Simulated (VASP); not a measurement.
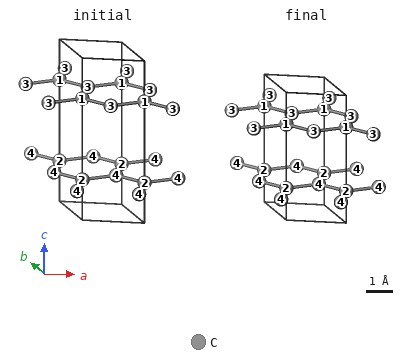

The structure of solid C (set up in P6_3/mmc) before (left) and after (right) a relaxation, at one scale.

The picture is a ball-and-stick view of the cell of the calculation, seen slightly off an axis.

The run lets cell and atoms move.

Computed with VASP, Kohn-Sham DFT of a periodic cell, PBE with D3(BJ), VASP PAW PBE potentials, recommended.

The input:
```
SYSTEM = C
PREC = Accurate ; ENCUT = 200
EDIFF = 1E-7 ; ISMEAR = 0
SIGMA = 0.02 ; LREAL = .False.
LASPH = .True. ; NELM = 100
ALGO = Normal ; ISIF = 3
LWAVE = .False. ; LCHARG = .False.
GGA = PE ; IVDW = 12
IBRION = 2 ; NSW = 80
EDIFFG = -0.002
```

Launched with:
```bash
cat potpaw_PBE.64/C/POTCAR > POTCAR
mpirun -np 1 vasp_std > vasp.out
```

Question: Summarise the run.

Answer: The atoms keep their places relative to the cell (all moves are under 0.005 Å). Cell: a = b 2.456 → 2.364 Å (−3.7 %), c 6.696 → 5.272 Å (−21.3 %). Volume −27.0 %. Some distances before and after: C1–C3 1.418 → 1.365 Å. The space group stays P6_3/mmc (No. 194). Over 13 geometry steps the energy falls by 2.396 eV per cell of the calculation. All forces vanish by symmetry, so only the cell relaxes. Pressure: −66.99 GPa at the start and 0.00 GPa at the end. At step 1 the optimiser overshot: the energy rose above the start, and later steps came back. The volume changes by over a tenth within one run on a fixed set of plane waves, so the end point should be relaxed again from the new cell.

Timing: the PBE+D3(BJ) cell relaxation behind this (4 atoms in its input) took 46 s of wall time on one MPI rank of Intel Xeon Platinum 8488C (Sapphire Rapids). The host was shared with other jobs, which can slow a run.

A closer look at the VASP input:

A setting needs another look in the VASP run above. ENCUT = 200 eV lies below the default cutoff (ENMAX) of the C potential. An incomplete basis shows most in the stress, where it acts as a false pressure (Pulay stress), and so also in a relaxed cell. The usual choice for stresses is about 1.3 times the largest ENMAX.

The run was repeated with this line in the INCAR, all else as before:

```
ENCUT = 520
```

|  | first run | second run |
| --- | --- | --- |
| relaxed volume per atom (Å³) | 6.38 | 8.85 |
| relaxed length of the first cell vector (Å) | 2.364 | 2.466 |
| relaxed length of the third cell vector (Å) | 5.272 | 6.722 |

With the change the relaxed volume per atom grows by 2.47 Å³ (39 %). As far as this setting goes, the second run's values are the better ones. The other settings and the input cell are as before, and weren't tested.

Both runs used VASP 6.6.1, the later one in a build with local bug fixes that don't change this comparison. The second took 137 s on one core of an Intel Xeon Platinum 8375C, on a shared host.
